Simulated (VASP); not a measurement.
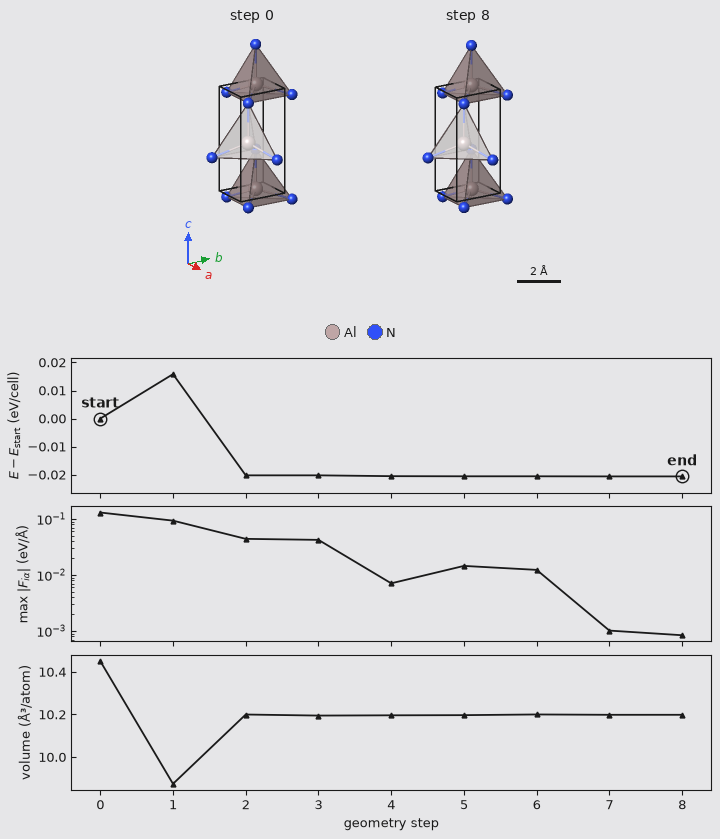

First and last geometry of a relaxation of a crystal of AlN (set up in P6_3mc), with the history of the run. Style: polyhedral. Shown: the cell of the calculation, slightly off an axis.

The run lets cell and atoms move.

The calculation used VASP 6.6.1, Kohn-Sham DFT of a periodic cell, PBE, VASP PAW PBE potentials, recommended.

Input file:
```
PREC = Accurate ; ENCUT = 350
EDIFF = 1E-7 ; ISMEAR = 0
SIGMA = 0.02 ; LREAL = False
LASPH = True ; NELM = 80
ALGO = Fast ; ISIF = 3
LWAVE = False ; LCHARG = False
GGA = PE ; IBRION = 2
NSW = 80 ; EDIFFG = -0.002
```

Launched with:
```bash
cat potpaw_PBE.64/Al/POTCAR potpaw_PBE.64/N/POTCAR > POTCAR
mpirun -np 1 vasp_std > vasp.out
```

Q: Did the run converge, and what did it change?

A: It converged. The largest moves relative to the cell, 0.006 Å, are those of Al and N atoms. Largest moves by element: N 0.006 Å, Al 0.006 Å. The volume changes by −2.4 %, with a = b 3.113 → 3.088 Å (−0.8 %), c 4.981 → 4.938 Å (−0.9 %). Near-neighbour distances that change, for instance: Al–N 1.894 → 1.875 Å. The space group stays P6_3mc (No. 186). The energy falls by 20.6 meV per cell of the calculation in 8 geometry steps. The largest force component goes from 0.13 to 0.00084 eV/Å. Pressure: −5.95 GPa at the start and −0.02 GPa at the end. At step 1 the optimiser overshot: the energy rose above the start, and the next steps came back.

Time and hardware: the PBE cell relaxation behind this (4 atoms in its input) took 54 s of wall time on one MPI rank of Intel Xeon Platinum 8488C (Sapphire Rapids). The host was shared with other jobs.

A second look at the settings:

A setting needs another look in the VASP run above. ENCUT = 350 eV lies below the default cutoff (ENMAX) of the N potential. An incomplete basis shows most in the stress, where it acts as a false pressure (Pulay stress), and so also in a relaxed cell. The usual choice for stresses is about 1.3 times the largest ENMAX.

So the calculation was run again with this line in the INCAR, and nothing else changed:

```
ENCUT = 520
```

|  | first run | second run |
| --- | --- | --- |
| relaxed volume per atom (Å³) | 10.20 | 10.63 |
| relaxed length of the first cell vector (Å) | 3.088 | 3.129 |
| relaxed length of the third cell vector (Å) | 4.938 | 5.016 |
| gap on the k mesh (eV) | 4.38 | 4.06 |

With the change the relaxed volume per atom grows by 0.43 Å³ (4.2 %) and the gap falls by 0.32 eV. As far as this setting goes, the second run's values are the better ones. The other settings and the input cell are as before, and weren't tested.

Both runs used VASP 6.6.1, the later one in a build with local bug fixes that don't change this comparison. The second took 67 s on one core of an Intel Xeon 6975P-C, on a shared host.
